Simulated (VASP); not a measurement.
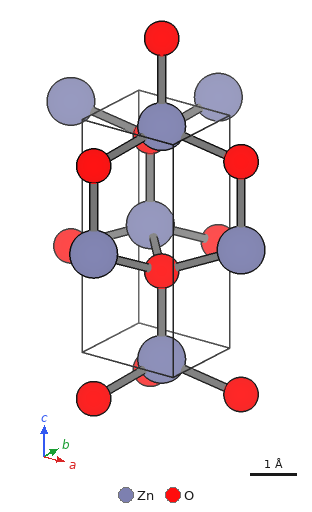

Starting structure of crystalline ZnO (set up in P6_3mc). Style: ball-and-stick. Shown: the cell of the calculation, slightly off an axis.

The run lets cell and atoms move.

Computed with VASP, Kohn-Sham DFT of a periodic cell, LDA, VASP PAW LDA potentials, recommended.

The input:
```
SYSTEM = ZnO
PREC = Accurate
ENCUT = 350
EDIFF = 1E-7
ISMEAR = 0
SIGMA = 0.02
LREAL = .FALSE.
LASPH = .TRUE.
NELM = 100
ALGO = Fast
ISIF = 3
LWAVE = .FALSE.
LCHARG = .FALSE.
GGA = CA
IBRION = 2
NSW = 80
EDIFFG = -0.002
KPAR = 4
```

Run as
```bash
cat potpaw_LDA.64/Zn/POTCAR potpaw_LDA.64/O/POTCAR > POTCAR
mpirun -np 4 vasp_std > vasp.out
```

The structure:
```xyz
4
Lattice="3.2493 0.0000 0.0000 -1.6247 2.8140 0.0000 0.0000 0.0000 5.2057" Properties=species:S:1:pos:R:3 pbc="T T T"
Zn    0.0000    1.8760    2.6029
Zn    1.6247    0.9380    0.0000
O     1.6247    0.9380    1.9730
O     0.0000    1.8760    4.5759
```

What does the optimiser find from here?

Answer. The energy falls by 66.0 meV per atom in 21 geometry steps. The largest force component goes from 0.055 to 0.00068 eV/Å. The pressure goes from −19.03 to 0.00 GPa. No atom moves by more than 0.005 Å relative to the cell. Cell: a = b 3.249 → 3.146 Å (−3.2 %), c 5.206 → 5.068 Å (−2.7 %). Volume −8.7 %. Near-neighbour distances that change, for instance: O–Zn 1.979 → 1.916 Å. The space group stays P6_3mc (No. 186). At step 1 the optimiser overshot: the energy rose above the start, and later steps came back.

After the run, drawn alike:

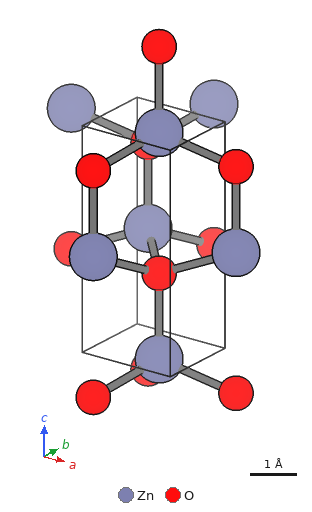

Time and hardware: the LDA cell relaxation behind this (4 atoms in its input) took 35 s (wall time) on 4 MPI ranks of AMD EPYC 7R13 (Zen 3). The host was shared with other jobs, which can slow a run.

A closer look at the VASP input:

A setting needs another look in the VASP run above. ENCUT = 350 eV lies below the default cutoff (ENMAX) of the O potential. An incomplete basis shows most in the stress, where it acts as a false pressure (Pulay stress), and so also in a relaxed cell. The usual choice for stresses is about 1.3 times the largest ENMAX.

So the calculation was run again with this line in the INCAR, all else as before:

```
ENCUT = 520
```

|  | first run | second run |
| --- | --- | --- |
| relaxed volume per atom (Å³) | 10.86 | 11.42 |
| relaxed length of the first cell vector (Å) | 3.146 | 3.196 |
| relaxed length of the third cell vector (Å) | 5.068 | 5.164 |
| gap on the k mesh (eV) | 0.87 | 0.80 |

With the change the relaxed volume per atom grows by 0.56 Å³ (5.2 %) and the gap falls by 0.07 eV. As far as this setting goes, the second run's values are the better ones. The other settings and the input cell are as before, and weren't tested. The table's cell vectors are those of the input file, which needn't be the axes named or drawn above.

Both runs used VASP 6.6.1, the later one in a build with local bug fixes that don't change this comparison. The second took 78 s on one core of an Intel Xeon 6975P-C, on a shared host.
